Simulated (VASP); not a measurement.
**SbW2: geometry relaxation (part 3 of 3)**

Continued. System: SbW2 (Fm-3m, 3 atoms in the cell). Method: Kohn-Sham DFT of a periodic cell, PBE, VASP PAW PBE potentials, recommended, no spin polarisation (VASP 6.6.1); cutoff 600 eV, 7×7×7 k-mesh, fermi-dirac of 0.05 eV. The structure was built on a prototype by a generator; it need not be a known phase. It belongs to a series of runs on one base structure; here: pressure_gpa = 30.

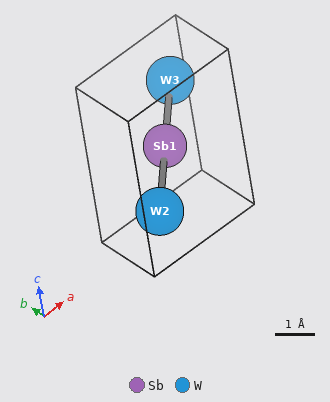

Figure 1. The geometry at step 2, counting from 0 (ball-and-stick view of the cell of the calculation, seen slightly off an axis; atoms are numbered from 1 in the order of the input).

## Parts of OUTCAR, continued
```
  FORCE on cell =-STRESS in cart. coord.  units (eV):
  Direction    XX          YY          ZZ          XY          YZ          ZX
  --------------------------------------------------------------------------------------
  Ewald   -1016.20902 -1016.20902 -1016.20902    -0.00000    -0.00000    -0.00000
  Hartree   247.87378   247.87378   247.87378     0.00000     0.00000     0.00000
  E(xc)    -155.54582  -155.54582  -155.54582     0.00000     0.00000     0.00000
  Local     145.44312   145.44312   145.44312     0.00000     0.00000     0.00000
  n-local    76.98542    80.06459    79.90051    -2.14432     2.08968    -2.32958
  augment   115.61521   115.61521   115.61521    -0.00000    -0.00000    -0.00000
  Kinetic   393.60625   395.46680   396.67211    -0.55187     0.92833    -0.91157
  Fock        0.00000     0.00000     0.00000     0.00000     0.00000     0.00000
  -------------------------------------------------------------------------------------
  Total        7.8389212      7.8389212      7.8389212      0.0000000      0.0000000      0.0000000
  in kB      226.3641068    226.3641068    226.3641068      0.0000000      0.0000000      0.0000000
  external PRESSURE =     -73.6358932 kB  Pullay stress =     300.0000000 kB

 VOLUME and BASIS-vectors are now :
 -----------------------------------------------------------------------------
  energy-cutoff  :      600.00
  volume of cell :       55.48
      direct lattice vectors                 reciprocal lattice vectors
     0.000000000  3.027213887  3.027213887    -0.165168375  0.165168375  0.165168375
     3.027213887  0.000000000  3.027213887     0.165168375 -0.165168375  0.165168375
     3.027213887  3.027213887 -0.000000000     0.165168375  0.165168375 -0.165168375

 POSITION                                       TOTAL-FORCE (eV/Angst)
 -----------------------------------------------------------------------------------
      3.02721      3.02721      3.02721         0.000000      0.000000     -0.000000
      1.51361      1.51361      1.51361         0.000000     -0.000000     -0.000000
      4.54082      4.54082      4.54082        -0.000000      0.000000      0.000000
 -----------------------------------------------------------------------------------
    total drift:                                0.000000      0.000000      0.000000

  FREE ENERGIE OF THE ION-ELECTRON SYSTEM (eV)
  ---------------------------------------------------
  free  energy   TOTEN  =       -25.2085237303 eV

  energy  without entropy=      -25.1785726728  energy(sigma->0) =      -25.19354820

  enthalpy is  TOTEN    =       -14.8196136084 eV   P V=       10.3889101219

--------------------------------------- Ionic step        4  -------------------------------------------

 number of electron      33.0000001 magnetization

------------------------ aborting loop because EDIFF is reached ----------------------------------------

  FORCE on cell =-STRESS in cart. coord.  units (eV):
  Direction    XX          YY          ZZ          XY          YZ          ZX
  --------------------------------------------------------------------------------------
  Ewald   -1021.51441 -1021.51441 -1021.51441     0.00000    -0.00000    -0.00000
  Hartree   245.82349   245.82349   245.82349     0.00000     0.00000     0.00000
  E(xc)    -155.83149  -155.83149  -155.83149     0.00000     0.00000     0.00000
  Local     149.51359   149.51359   149.51359     0.00000     0.00000     0.00000
  n-local    77.90955    81.05069    80.83720    -2.17671     2.10797    -2.34991
  augment   115.51298   115.51298   115.51298    -0.00000    -0.00000    -0.00000
  Kinetic   394.58481   396.47323   397.61428    -0.53906     0.95243    -0.94890
  Fock        0.00000     0.00000     0.00000     0.00000     0.00000     0.00000
  -------------------------------------------------------------------------------------
  Total        9.1831257      9.1831257      9.1831257      0.0000000      0.0000000     -0.0000000
  in kB      269.3556869    269.3556869    269.3556869      0.0000000      0.0000000     -0.0000000
  external PRESSURE =     -30.6443131 kB  Pullay stress =     300.0000000 kB

 VOLUME and BASIS-vectors are now :
 -----------------------------------------------------------------------------
  energy-cutoff  :      600.00
  volume of cell :       54.62
      direct lattice vectors                 reciprocal lattice vectors
     0.000000000  3.011491593  3.011491593    -0.166030681  0.166030681  0.166030681
     3.011491593  0.000000000  3.011491593     0.166030681 -0.166030681  0.166030681
     3.011491593  3.011491593 -0.000000000     0.166030681  0.166030681 -0.166030681

 POSITION                                       TOTAL-FORCE (eV/Angst)
 -----------------------------------------------------------------------------------
      3.01149      3.01149      3.01149         0.000000      0.000000      0.000000
      1.50575      1.50575      1.50575        -0.000000     -0.000000     -0.000000
      4.51724      4.51724      4.51724         0.000000      0.000000      0.000000
 -----------------------------------------------------------------------------------
    total drift:                                0.000000      0.000000      0.000000

  FREE ENERGIE OF THE ION-ELECTRON SYSTEM (eV)
  ---------------------------------------------------
  free  energy   TOTEN  =       -25.0756938266 eV

  energy  without entropy=      -25.0463328004  energy(sigma->0) =      -25.06101331

  enthalpy is  TOTEN    =       -14.8478136096 eV   P V=       10.2278802170

--------------------------------------- Ionic step        5  -------------------------------------------

 number of electron      33.0000000 magnetization

 Free energy of the ion-electron system (eV)
  ---------------------------------------------------
  Ewald energy   TEWEN  =     -3075.53033647
  -Hartree energ DENC   =      -733.25955527
  -exchange      EXHF   =         0.00000000
  -V(xc)+E(xc)   XCENC  =        68.92532414
  PAW double counting   =      5480.82637727    -5390.38757439
  entropy T*S    EENTRO =        -0.02901429
  eigenvalues    EBANDS =      -458.30048085
  Solvation  Ediel_sol  =         0.00000000
  ext. energy  EPLUGINS =         0.00000000
  ---------------------------------------------------
  free energy    TOTEN  =       -24.97203472 eV

  energy without entropy =      -24.94302042  energy(sigma->0) =      -24.95752757

 E-fermi :  11.0556     XC(G=0): -12.4123     alpha+bet :-17.3156

 val. band max:       11.0211059231   @ k =  -0.4286   0.1429   0.0000
 cond. band min:      11.0711400461   @ k =   0.2857   0.2857   0.0000
 fundamental gap:      0.0500341230
 Fermi energy:        11.0556429427

 k-point     1 :       0.0000    0.0000    0.0000
  band No.  band energies     occupation
      1     -62.7912      2.00000
      2     -62.7342      2.00000
      3     -27.2182      2.00000
      4     -27.2182      2.00000
      5     -27.2182      2.00000
      6     -26.9257      2.00000
      7     -26.9257      2.00000
      8     -26.9257      2.00000
      9      -1.9594      2.00000
     10       5.3126      2.00000
     11       5.3126      2.00000
     12       5.3126      2.00000
     13       7.4744      2.00000
     14       7.4744      2.00000
     15      12.4434      0.00000
     16      13.1149      0.00000
     17      13.1149      0.00000
     18      13.1149      0.00000
     19      15.3494      0.00000
     20      15.3494      0.00000

 k-point     2 :       0.1429    0.0000    0.0000
  band No.  band energies     occupation
      1     -62.7883      2.00000
      2     -62.7369      2.00000
      3     -27.2110      2.00000
      4     -27.2051      2.00000
      5     -27.2051      2.00000
      6     -26.9446      2.00000
      7     -26.9414      2.00000
      8     -26.9414      2.00000
      9      -1.7073      2.00000
     10       5.1207      2.00000
     11       5.4786      2.00000
     12       5.4786      2.00000
     13       7.6595      2.00000
     14       7.6595      2.00000
     15      12.3048      0.00000
     16      12.6884      0.00000
     17      12.6884      0.00000
     18      13.1946      0.00000
     19      13.8800      0.00000
     20      13.8800      0.00000

 k-point     3 :       0.2857    0.0000    0.0000
  band No.  band energies     occupation
      1     -62.7802      2.00000
      2     -62.7444      2.00000
      3     -27.1856      2.00000
      4     -27.1679      2.00000
      5     -27.1679      2.00000
      6     -26.9964      2.00000
      7     -26.9847      2.00000
      8     -26.9847      2.00000
      9      -1.0633      2.00000
     10       4.7519      2.00000
     11       5.9068      2.00000
     12       5.9068      2.00000
     13       8.2169      2.00000
     14       8.2169      2.00000
     15      10.9055      1.90533
     16      11.6901      0.00001
     17      11.6901      0.00001
     18      12.0824      0.00000
     19      12.2051      0.00000
     20      12.2051      0.00000

 k-point     4 :       0.4286    0.0000    0.0000
  band No.  band energies     occupation
      1     -62.7685      2.00000
      2     -62.7557      2.00000
      3     -27.1371      2.00000
      4     -27.1127      2.00000
      5     -27.1127      2.00000
      6     -27.0660      2.00000
      7     -27.0447      2.00000
      8     -27.0447      2.00000
      9      -0.4299      2.00000
     10       4.4596      2.00000
     11       6.3384      2.00000
     12       6.3384      2.00000
     13       9.0745      2.00000
     14       9.0745      2.00000
     15      10.0259      2.00000
     16      10.5450      1.99993
     17      10.7869      1.99078
     18      10.7869      1.99078
     19      10.8305      1.97809
     20      10.8305      1.97809

 k-point     5 :       0.1429    0.1429    0.0000
  band No.  band energies     occupation
      1     -62.7875      2.00000
      2     -62.7376      2.00000
      3     -27.2310      2.00000
      4     -27.2310      2.00000
      5     -27.1508      2.00000
      6     -27.0071      2.00000
      7     -26.9168      2.00000
      8     -26.9168      2.00000
      9      -1.6264      2.00000
     10       4.8634      2.00000
     11       5.6535      2.00000
     12       5.6535      2.00000
     13       7.5767      2.00000
     14       7.8026      2.00000
     15      12.2278      0.00000
     16      12.2278      0.00000
     17      12.3051      0.00000
     18      13.2156      0.00000
     19      13.4162      0.00000
     20      15.3130      0.00000

 [... the levels of 14 k-points are left out ...]

 k-point    20 :      -0.2857    0.4286    0.1429
  band No.  band energies     occupation
      1     -62.7631      2.00000
      2     -62.7606      2.00000
      3     -27.3222      2.00000
      4     -27.2867      2.00000
      5     -27.1329      2.00000
      6     -27.0379      2.00000
      7     -26.8886      2.00000
      8     -26.8644      2.00000
      9       0.1264      2.00000
     10       4.6519      2.00000
     11       5.2369      2.00000
     12       7.2602      2.00000
     13       7.8880      2.00000
     14       8.8356      2.00000
     15       9.0503      2.00000
     16      10.5289      1.99995
     17      10.7971      1.98870
     18      11.5257      0.00017
     19      11.7894      0.00000
     20      12.1605      0.00000

------------------------ aborting loop because EDIFF is reached ----------------------------------------

  FORCE on cell =-STRESS in cart. coord.  units (eV):
  Direction    XX          YY          ZZ          XY          YZ          ZX
  --------------------------------------------------------------------------------------
  Ewald   -1025.17733 -1025.17733 -1025.17733    -0.00000    -0.00000    -0.00000
  Hartree   244.41995   244.41995   244.41995     0.00000     0.00000     0.00000
  E(xc)    -156.03109  -156.03109  -156.03109     0.00000     0.00000     0.00000
  Local     152.29680   152.29680   152.29680     0.00000     0.00000     0.00000
  n-local    78.55821    81.74429    81.49516    -2.19818     2.12132    -2.36471
  augment   115.43916   115.43916   115.43916    -0.00000    -0.00000    -0.00000
  Kinetic   395.27286   397.18195   398.27933    -0.52857     0.97038    -0.97505
  Fock        0.00000     0.00000     0.00000     0.00000     0.00000     0.00000
  -------------------------------------------------------------------------------------
  Total       10.1345069     10.1345069     10.1345069      0.0000000      0.0000000     -0.0000000
  in kB      300.4704288    300.4704288    300.4704288      0.0000000      0.0000000     -0.0000000
  external PRESSURE =       0.4704288 kB  Pullay stress =     300.0000000 kB

 VOLUME and BASIS-vectors are now :
 -----------------------------------------------------------------------------
  energy-cutoff  :      600.00
  volume of cell :       54.04
      direct lattice vectors                 reciprocal lattice vectors
     0.000000000  3.000731636  3.000731636    -0.166626030  0.166626030  0.166626030
     3.000731636  0.000000000  3.000731636     0.166626030 -0.166626030  0.166626030
     3.000731636  3.000731636 -0.000000000     0.166626030  0.166626030 -0.166626030

 POSITION                                       TOTAL-FORCE (eV/Angst)
 -----------------------------------------------------------------------------------
      3.00073      3.00073      3.00073         0.000000      0.000000      0.000000
      1.50037      1.50037      1.50037        -0.000000     -0.000000     -0.000000
      4.50110      4.50110      4.50110         0.000000      0.000000      0.000000
 -----------------------------------------------------------------------------------
    total drift:                                0.000000      0.000000      0.000000

  FREE ENERGIE OF THE ION-ELECTRON SYSTEM (eV)
  ---------------------------------------------------
  free  energy   TOTEN  =       -24.9720347162 eV

  energy  without entropy=      -24.9430204240  energy(sigma->0) =      -24.95752757

  enthalpy is  TOTEN    =       -14.8533948580 eV   P V=       10.1186398581

 reached required accuracy - stopping structural energy minimisation
```

## CONTCAR
```
SbW2
   1.00000000000000
     0.0000000000000000    3.0007316358241871    3.0007316358241871
     3.0007316358241871    0.0000000000000000    3.0007316358241871
     3.0007316358241871    3.0007316358241871   -0.0000000000000000
  Sb              W
     1     2
Direct
     0.5000000000000000    0.5000000000000000    0.5000000000000000
     0.2500000000000000    0.2500000000000000    0.2500000000000000
     0.7500000000000000    0.7500000000000000    0.7500000000000000

  0.00000000E+00  0.00000000E+00  0.00000000E+00
  0.00000000E+00  0.00000000E+00  0.00000000E+00
  0.00000000E+00  0.00000000E+00  0.00000000E+00
```

## Trajectory as extended XYZ (Å, eV, eV/Å), 5 frames, from step=0 to step=4
```
3
Lattice="0.0000 3.1330 3.1330 3.1330 0.0000 3.1330 3.1330 3.1330 0.0000" Properties=species:S:1:pos:R:3:forces:R:3 step=0 energy=-25.60029
Sb    3.1330    3.1330    3.1330    0.0000   0.0000   0.0000
W     1.5665    1.5665    1.5665    0.0000   0.0000   0.0000
W     4.6995    4.6995    4.6995    0.0000   0.0000   0.0000
3
Lattice="0.0000 2.5573 2.5573 2.5573 0.0000 2.5573 2.5573 2.5573 -0.0000" Properties=species:S:1:pos:R:3:forces:R:3 step=1 energy=-5.76727
Sb    2.5573    2.5573    2.5573    0.0000   0.0000   0.0000
W     1.2786    1.2786    1.2786    0.0000   0.0000   0.0000
W     3.8359    3.8359    3.8359    0.0000   0.0000   0.0000
3
Lattice="0.0000 3.0272 3.0272 3.0272 0.0000 3.0272 3.0272 3.0272 -0.0000" Properties=species:S:1:pos:R:3:forces:R:3 step=2 energy=-25.20853
Sb    3.0272    3.0272    3.0272    0.0000   0.0000   0.0000
W     1.5136    1.5136    1.5136    0.0000   0.0000   0.0000
W     4.5408    4.5408    4.5408    0.0000   0.0000   0.0000
3
Lattice="0.0000 3.0115 3.0115 3.0115 0.0000 3.0115 3.0115 3.0115 -0.0000" Properties=species:S:1:pos:R:3:forces:R:3 step=3 energy=-25.07570
Sb    3.0115    3.0115    3.0115    0.0000   0.0000   0.0000
W     1.5057    1.5057    1.5057    0.0000   0.0000   0.0000
W     4.5172    4.5172    4.5172    0.0000   0.0000   0.0000
3
Lattice="0.0000 3.0007 3.0007 3.0007 0.0000 3.0007 3.0007 3.0007 -0.0000" Properties=species:S:1:pos:R:3:forces:R:3 step=4 energy=-24.97204
Sb    3.0007    3.0007    3.0007    0.0000   0.0000   0.0000
W     1.5004    1.5004    1.5004    0.0000   0.0000   0.0000
W     4.5011    4.5011    4.5011    0.0000   0.0000   0.0000
```

The run was set up as follows.

## INCAR
```
SYSTEM = SbW2
ALGO     = Normal         ! electronic algorithm
EDIFF    = 1E-7           ! SCF threshold, eV
EDIFFG   = -0.02          ! ionic threshold
ENCUT    = 600            ! plane-wave cutoff, eV
GGA      = PE             ! functional
IBRION   = 2              ! ionic algorithm
ISIF     = 3              ! what is computed and relaxed
ISMEAR   = -1             ! smearing method
LASPH    = .TRUE.         ! aspherical terms in the spheres
LCHARG   = .FALSE.        ! write CHGCAR
LREAL    = .FALSE.        ! projectors in reciprocal space
LWAVE    = .FALSE.        ! write WAVECAR
NELM     = 60             ! most SCF steps
NSW      = 60             ! ionic steps
PREC     = Accurate       ! precision mode
PSTRESS  = 300          
SIGMA    = 0.05           ! smearing width, eV
```

## KPOINTS
```
k-points
0
G
  7 7 7
  0 0 0
```

## POSCAR
```
SbW2
1.0
    0.0000000000      3.1330100000      3.1330100000
    3.1330100000      0.0000000000      3.1330100000
    3.1330100000      3.1330100000      0.0000000000
Sb W
1 2
Direct
    0.5000000000      0.5000000000      0.5000000000
    0.2500000000      0.2500000000      0.2500000000
    0.7500000000      0.7500000000      0.7500000000
```

Launched with:
```bash
mpirun -np 1 vasp_std > vasp.out
```

## Key numbers

```csv
quantity,value
outcome,converged
space group (tolerance 0.01 Å),Fm-3m (225)
electrons treated,33
free energy,−24.9720 eV
Fermi energy,11.056 eV
gap on the k-point mesh,none (metallic)
pressure,30.05 GPa
final volume,54.04 Å³
largest force (length of the vector) at the end,under 0.001 eV/Å
final cell,"a = 4.244 Å, b = 4.244 Å, c = 4.244 Å, α = 60.00°, β = 60.00°, γ = 60.00°"
hardware,"1 thread of Intel Xeon (Granite Rapids), 192 GiB of memory available, shared host"
wall time,66 s
peak memory,0.22 GiB
```

## Notes

Spin–orbit coupling is left out, which matters for W. The cell was relaxed to the target pressure of the input; what is minimised is then the enthalpy E + pV. The volume changed by more than 5 % on the plane waves of the start, so the result carries a basis error; a second relaxation from the end is advised.

Refining the calculation:

There is a warning in the output of the VASP run above:

```
Your highest band is occupied at some k-points! Unless you are
performing a calculation for an insulator or semiconductor, without
unoccupied bands, you have included TOO FEW BANDS!! Please increase
the parameter NBANDS in file INCAR to ensure that the highest band
is unoccupied at all k-points. It is always recommended to include
a few unoccupied bands to accelerate the convergence of
molecular-dynamics runs (even for insulators or semiconductors),
since the presence of unoccupied bands improves wavefunction
prediction and helps to suppress 'band-crossings'.
```

With 20 bands the highest one wasn't always empty. A run without an empty band can't tell whether further states should be occupied, and if they should, its results are off.

The run was repeated with this line in the INCAR, all else as before:

```
NBANDS = 28
```

The warning no longer appears.

|  | first run | second run |
| --- | --- | --- |
| energy per atom, σ → 0 (eV) | -8.3192 | -8.3192 |
| relaxed volume per atom (Å³) | 18.01 | 18.01 |
| relaxed length of the first cell vector (Å) | 4.244 | 4.244 |

Here the values hardly move, which could only be known by checking.

Both runs used VASP 6.6.1, the later one in a build with local bug fixes. The second took 117 s on one core of an Intel Xeon 6975P-C, on a shared host.
